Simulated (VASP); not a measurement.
**Geometry relaxation of ZnCd3Se3S (part 3 of 5)**

The same run, continued: ZnCd3Se3S (8 atoms in the cell); Kohn-Sham DFT of a periodic cell, PBE, VASP PAW PBE potentials, recommended, no spin polarisation (VASP 6.6.1); cutoff 520 eV, 6×6×2 k-mesh, Gaussian smearing of 0.15 eV. The structure was built on a prototype by a generator; it need not be a known phase.

Geometry of the input (Å; fractional positions):
```
4.0656  0.0179  -0.0008
-2.0173  3.5629  0.0876
-0.0028  0.3328  14.0290
Zn 0.9706  0.0018  0.9865
Cd 0.7343  0.3222  0.4972
Cd 0.3276  0.6832  0.7691
Cd 0.3311  0.6736  0.2392
Se 0.5966  0.3001  0.6962
Se 0.9939  0.9736  0.1869
Se 0.3660  0.6994  0.4302
S  0.3191  0.6451  0.9490
```

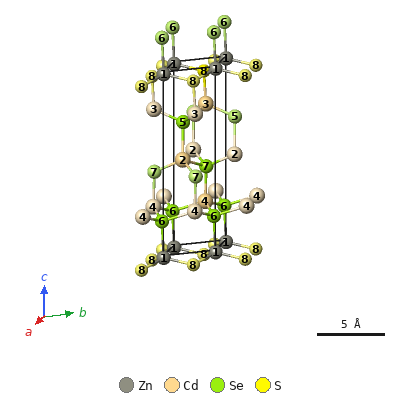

*The input geometry (ball-and-stick view of the cell of the calculation, seen slightly off an axis; neighbours outside the cell are drawn fainter; atoms are numbered from 1 in the order of the input). An atom can appear more than once, as a periodic image.*

Parts of OUTCAR, continued
```
 -----------------------------------------------------------------------------------
      3.93970      0.35204     13.83925         0.355171     -0.380812      0.848160
      2.33413      1.32655      7.00313        -1.279247      0.294877      1.175131
     -0.04830      2.69597     10.84956        -0.495377     -1.551350      0.217169
     -0.01340      2.48558      3.41383         1.005054     -1.514728      1.106406
      1.81841      1.31150      9.79218         0.652980      1.617217     -1.063865
      2.07638      3.54884      2.70638        -1.089422      1.588994     -2.130328
      0.07592      2.64154      6.09668         1.166766     -0.393982     -0.510462
     -0.00650      2.61982     13.36933        -0.315924      0.339784      0.357790
 -----------------------------------------------------------------------------------
    total drift:                                0.004723     -0.009782     -0.026209

  FREE ENERGIE OF THE ION-ELECTRON SYSTEM (eV)
  ---------------------------------------------------
  free  energy   TOTEN  =       -21.5512409878 eV

  energy  without entropy=      -21.5491083016  energy(sigma->0) =      -21.55017464

--------------------------------------- Ionic step        2  -------------------------------------------

 number of electron      71.9999998 magnetization

------------------------ aborting loop because EDIFF is reached ----------------------------------------

  FORCE on cell =-STRESS in cart. coord.  units (eV):
  Direction    XX          YY          ZZ          XY          YZ          ZX
  --------------------------------------------------------------------------------------
  -------------------------------------------------------------------------------------
  Total       -4.5795973     -4.7719492     -3.7555493     -0.2962584      0.0851489     -0.4239769
  in kB      -31.0890669    -32.3948671    -25.4949322     -2.0111808      0.5780420     -2.8782107
  external PRESSURE =     -29.6596221 kB  Pullay stress =       0.0000000 kB

 VOLUME and BASIS-vectors are now :
 -----------------------------------------------------------------------------
  energy-cutoff  :      520.00
  volume of cell :      236.01
      direct lattice vectors                 reciprocal lattice vectors
     4.336981637  0.005726885 -0.018214685     0.230403383  0.130568015  0.000164047
    -2.164134180  3.818843643  0.030496252    -0.000352714  0.261673143 -0.001709628
    -0.062813896  0.092951577 14.239993869     0.000295469 -0.000393385  0.070228620

 POSITION                                       TOTAL-FORCE (eV/Angst)
 -----------------------------------------------------------------------------------
      1.99762      3.90244     14.10271         0.113303     -0.058102      0.694677
      2.39012      1.29520      7.13443        -0.315577      0.378168      0.027030
     -0.13115      2.60214     10.97927        -0.307831      0.005127     -0.503861
      0.01495      2.51722      3.47546        -0.169448      0.020763     -0.196300
      1.92803      1.29846      9.85784         0.473793     -0.022396      0.190710
      2.13604      3.82528      2.56740         0.148350      0.001944     -0.737611
      0.10695      2.69283      6.11628         0.162056     -0.423454      0.491608
     -0.08795      2.57070     13.54445        -0.104645      0.097951      0.033748
 -----------------------------------------------------------------------------------
    total drift:                               -0.030771     -0.020686      0.006896

  FREE ENERGIE OF THE ION-ELECTRON SYSTEM (eV)
  ---------------------------------------------------
  free  energy   TOTEN  =       -22.4800413922 eV

  energy  without entropy=      -22.4770347479  energy(sigma->0) =      -22.47853807

--------------------------------------- Ionic step        3  -------------------------------------------

 number of electron      71.9999982 magnetization

------------------------ aborting loop because EDIFF is reached ----------------------------------------

  FORCE on cell =-STRESS in cart. coord.  units (eV):
  Direction    XX          YY          ZZ          XY          YZ          ZX
  --------------------------------------------------------------------------------------
  -------------------------------------------------------------------------------------
  Total       -1.8632414     -1.8993040     -2.5248440     -0.2563772     -0.3680914     -0.5767148
  in kB      -13.1080299    -13.3617332    -17.7624495     -1.8036310     -2.5895483     -4.0572279
  external PRESSURE =     -14.7440709 kB  Pullay stress =       0.0000000 kB

 VOLUME and BASIS-vectors are now :
 -----------------------------------------------------------------------------
  energy-cutoff  :      520.00
  volume of cell :      227.74
      direct lattice vectors                 reciprocal lattice vectors
     4.269817822  0.008734917 -0.013915153     0.233928812  0.132547553 -0.000632301
    -2.127797867  3.755493259  0.044621459    -0.000553472  0.265996972 -0.002857601
    -0.047957331  0.152319259 14.187778804     0.000231174 -0.000706577  0.070491564

 POSITION                                       TOTAL-FORCE (eV/Angst)
 -----------------------------------------------------------------------------------
      1.97905      3.90542     14.05922         0.171813     -0.098274      0.722025
      2.37601      1.30297      7.10198        -0.456470      0.402170      0.224836
     -0.11072      2.62506     10.94725        -0.364634     -0.139199     -0.455944
      0.00812      2.50903      3.46032        -0.104152     -0.195337      0.026686
      1.90102      1.30205      9.84145         0.526770      0.160820      0.002521
      2.12108      3.75728      2.60164         0.073608      0.231569     -0.976511
      0.09950      2.68007      6.11142         0.302001     -0.469710      0.321059
     -0.06785      2.58291     13.50110        -0.148937      0.107960      0.135328
 -----------------------------------------------------------------------------------
    total drift:                                0.010559      0.021000      0.029966

  FREE ENERGIE OF THE ION-ELECTRON SYSTEM (eV)
  ---------------------------------------------------
  free  energy   TOTEN  =       -22.5477044476 eV

  energy  without entropy=      -22.5449231312  energy(sigma->0) =      -22.54631379

[... ionic steps 4 to 34 ...]

--------------------------------------- Ionic step       35  -------------------------------------------

 number of electron      71.9999933 magnetization

------------------------ aborting loop because EDIFF is reached ----------------------------------------

  FORCE on cell =-STRESS in cart. coord.  units (eV):
  Direction    XX          YY          ZZ          XY          YZ          ZX
  --------------------------------------------------------------------------------------
  -------------------------------------------------------------------------------------
  Total       -0.0073435     -0.0293330      0.0205477      0.0498374     -0.0382891     -0.0318606
  in kB       -0.0537106     -0.2145425      0.1502862      0.3645119     -0.2800473     -0.2330292
  external PRESSURE =      -0.0393223 kB  Pullay stress =       0.0000000 kB

 VOLUME and BASIS-vectors are now :
 -----------------------------------------------------------------------------
  energy-cutoff  :      520.00
  volume of cell :      219.06
      direct lattice vectors                 reciprocal lattice vectors
     4.240355337 -0.002083264  0.000738436     0.235896213  0.136155915 -0.000161197
    -2.123062727  3.678301781  0.000547339     0.000133654  0.271941774 -0.000287781
     0.001019286  0.014866197 14.048427454    -0.000012405 -0.000017752  0.071182364

 POSITION                                       TOTAL-FORCE (eV/Angst)
 -----------------------------------------------------------------------------------
      2.08089      3.66397     13.96808         0.005943      0.008532     -0.008151
      2.15640      1.21996      7.08882        -0.031334     -0.007908     -0.012866
     -0.01703      2.43709     10.77460        -0.002017      0.001710      0.003173
     -0.00420      2.45205      3.40197        -0.010756     -0.005260      0.005888
      2.10436      1.21060      9.75556         0.010568      0.007227      0.008740
      2.11359      3.67766      2.39759         0.011738     -0.008982      0.000224
      0.02836      2.44648      6.07008         0.001198      0.008145      0.000459
     -0.03492      2.44427     13.33961         0.014661     -0.003464      0.002533
 -----------------------------------------------------------------------------------
    total drift:                               -0.017060      0.021555      0.029711

  FREE ENERGIE OF THE ION-ELECTRON SYSTEM (eV)
  ---------------------------------------------------
  free  energy   TOTEN  =       -22.8686840342 eV

  energy  without entropy=      -22.8684098556  energy(sigma->0) =      -22.86854694

--------------------------------------- Ionic step       36  -------------------------------------------

 number of electron      71.9999933 magnetization

------------------------ aborting loop because EDIFF is reached ----------------------------------------

  FORCE on cell =-STRESS in cart. coord.  units (eV):
  Direction    XX          YY          ZZ          XY          YZ          ZX
  --------------------------------------------------------------------------------------
  -------------------------------------------------------------------------------------
  Total       -0.0111808     -0.0241427      0.0210892      0.0514332     -0.0381379     -0.0324721
  in kB       -0.0818007     -0.1766331      0.1542926      0.3762955     -0.2790248     -0.2375723
  external PRESSURE =      -0.0347138 kB  Pullay stress =       0.0000000 kB

 VOLUME and BASIS-vectors are now :
 -----------------------------------------------------------------------------
  energy-cutoff  :      520.00
  volume of cell :      218.99
      direct lattice vectors                 reciprocal lattice vectors
     4.239611714 -0.002118679  0.001410940     0.235938774  0.136173816 -0.000198183
    -2.122721186  3.677889676  0.000198918     0.000136010  0.271973565 -0.000286939
     0.003247001  0.014819726 14.048357178    -0.000023698 -0.000017528  0.071182724

 POSITION                                       TOTAL-FORCE (eV/Angst)
 -----------------------------------------------------------------------------------
      2.08324      3.66357     13.96817         0.005688      0.009521     -0.006973
      2.15666      1.21965      7.08872        -0.033348     -0.006952     -0.004244
     -0.01466      2.43682     10.77449        -0.007293      0.002309      0.004397
     -0.00377      2.45166      3.40227        -0.011050     -0.004760      0.004327
      2.10569      1.21048      9.75558         0.012132      0.002341      0.014026
      2.11357      3.67710      2.39807         0.010000     -0.008271     -0.005095
      0.02814      2.44606      6.07020         0.009720      0.010685     -0.002471
     -0.03247      2.44416     13.33975         0.014150     -0.004872     -0.003967
 -----------------------------------------------------------------------------------
    total drift:                               -0.013730      0.010136      0.027775

  FREE ENERGIE OF THE ION-ELECTRON SYSTEM (eV)
  ---------------------------------------------------
  free  energy   TOTEN  =       -22.8686971739 eV

  energy  without entropy=      -22.8684219211  energy(sigma->0) =      -22.86855955

--------------------------------------- Ionic step       37  -------------------------------------------

 number of electron      71.9999934 magnetization

 Free energy of the ion-electron system (eV)
  ---------------------------------------------------
  ext. energy  EPLUGINS =         0.00000000
  ---------------------------------------------------
  free energy    TOTEN  =       -22.86889687 eV

  energy without entropy =      -22.86862338  energy(sigma->0) =      -22.86876013

 E-fermi :   1.1986     XC(G=0):  -8.8141

 val. band max:        0.9383778192   @ k =   0.0000   0.0000   0.0000
 cond. band min:       1.4226712295   @ k =   0.0000   0.0000   0.0000
 fundamental gap:      0.4842934103
 Fermi energy:         1.1985858166

 k-point     1 :       0.0000    0.0000    0.0000
  band No.  band energies     occupation
      1     -11.6435      2.00000
      2     -11.4401      2.00000
      3     -11.3684      2.00000
      4     -11.1553      2.00000
      5      -6.9442      2.00000
      6      -6.9425      2.00000
      7      -6.9211      2.00000
      8      -6.9063      2.00000
      9      -6.9036      2.00000
     10      -6.8811      2.00000
     11      -6.8807      2.00000
     12      -6.8011      2.00000
     13      -6.6285      2.00000
     14      -6.6279      2.00000
     15      -6.6191      2.00000
     16      -6.6186      2.00000
     17      -6.5912      2.00000
     18      -6.5895      2.00000
     19      -6.5193      2.00000
     20      -5.4957      2.00000
     21      -5.4933      2.00000
     22      -5.3769      2.00000
     23      -5.2803      2.00000
     24      -5.2798      2.00000
     25      -3.5832      2.00000
     26      -1.9470      2.00000
     27      -1.8875      2.00000
     28      -0.3611      2.00000
     29      -0.3509      2.00000
     30       0.4716      2.00000
     31       0.4821      2.00000
     32       0.5912      2.00000
     33       0.6445      2.00000
     34       0.6505      2.00000
     35       0.9347      1.98714
     36       0.9384      1.98584
     37       1.4227      0.03463
     38       2.8346      0.00000
     39       3.4427      0.00000
     40       3.5912      0.00000
     41       6.3073      0.00000
     42       6.5349      0.00000
     43       6.5737      0.00000

 k-point     2 :       0.1667   -0.0000   -0.0000
  band No.  band energies     occupation
      1     -11.5506      2.00000
      2     -11.3713      2.00000
      3     -11.3041      2.00000
      4     -11.1114      2.00000
      5      -6.9143      2.00000
      6      -6.9105      2.00000
      7      -6.8867      2.00000
      8      -6.8713      2.00000
      9      -6.8661      2.00000
     10      -6.8451      2.00000
     11      -6.8250      2.00000
     12      -6.7612      2.00000
     13      -6.6482      2.00000
     14      -6.6289      2.00000
     15      -6.6285      2.00000
     16      -6.6127      2.00000
     17      -6.5982      2.00000
     18      -6.5872      2.00000
     19      -6.4550      2.00000
     20      -5.4837      2.00000
     21      -5.4659      2.00000
     22      -5.3551      2.00000
     23      -5.2840      2.00000
     24      -5.2794      2.00000
     25      -3.4211      2.00000
     26      -2.1678      2.00000
     27      -1.9868      2.00000
     28      -1.0919      2.00000
     29      -0.5958      2.00000
     30      -0.5449      2.00000
     31      -0.3283      2.00000
     32      -0.0821      2.00000
     33       0.2074      2.00000
     34       0.3953      2.00000
     35       0.4775      2.00000
     36       0.7471      1.99998
     37       2.6545      0.00000
     38       3.6102      0.00000
     39       4.1928      0.00000
     40       4.4412      0.00000
     41       5.8215      0.00000
     42       6.0785      0.00000
     43       6.2955      0.00000
```

(Continued in part 4 of 5.)

Timing: the PBE cell relaxation behind this (8 atoms in its input) took 18 min of wall time on 4 MPI ranks of AMD EPYC 7R13 (Zen 3). Launch command: `mpirun -np 4 vasp_std > vasp.out`. The host was shared with other jobs, which can slow a run.

A second look at the settings:

There is a warning in the output of the VASP run above:

```
You have a (more or less) 'small supercell' and for smaller cells
it is recommended to use the reciprocal-space projection scheme!
The real-space optimization is not efficient for small cells and it
is also less accurate ...
Therefore, set LREAL=.FALSE. in the INCAR file.
```

LREAL = Auto evaluates the projectors on a real-space grid. That approximation is meant to save time in large cells, and LREAL = .FALSE. avoids its error.

So the calculation was run again with this line in the INCAR, and nothing else changed:

```
LREAL = .FALSE.
```

The warning no longer appears.

|  | first run | second run |
| --- | --- | --- |
| energy per atom, σ → 0 (eV) | -2.8586 | -2.8586 |

Here the values hardly move, which could only be known by checking.

Both runs used VASP 6.6.1, the later one in a build with local bug fixes. The second took 52 min on one core of an Intel Xeon Platinum 8375C, on a shared host.
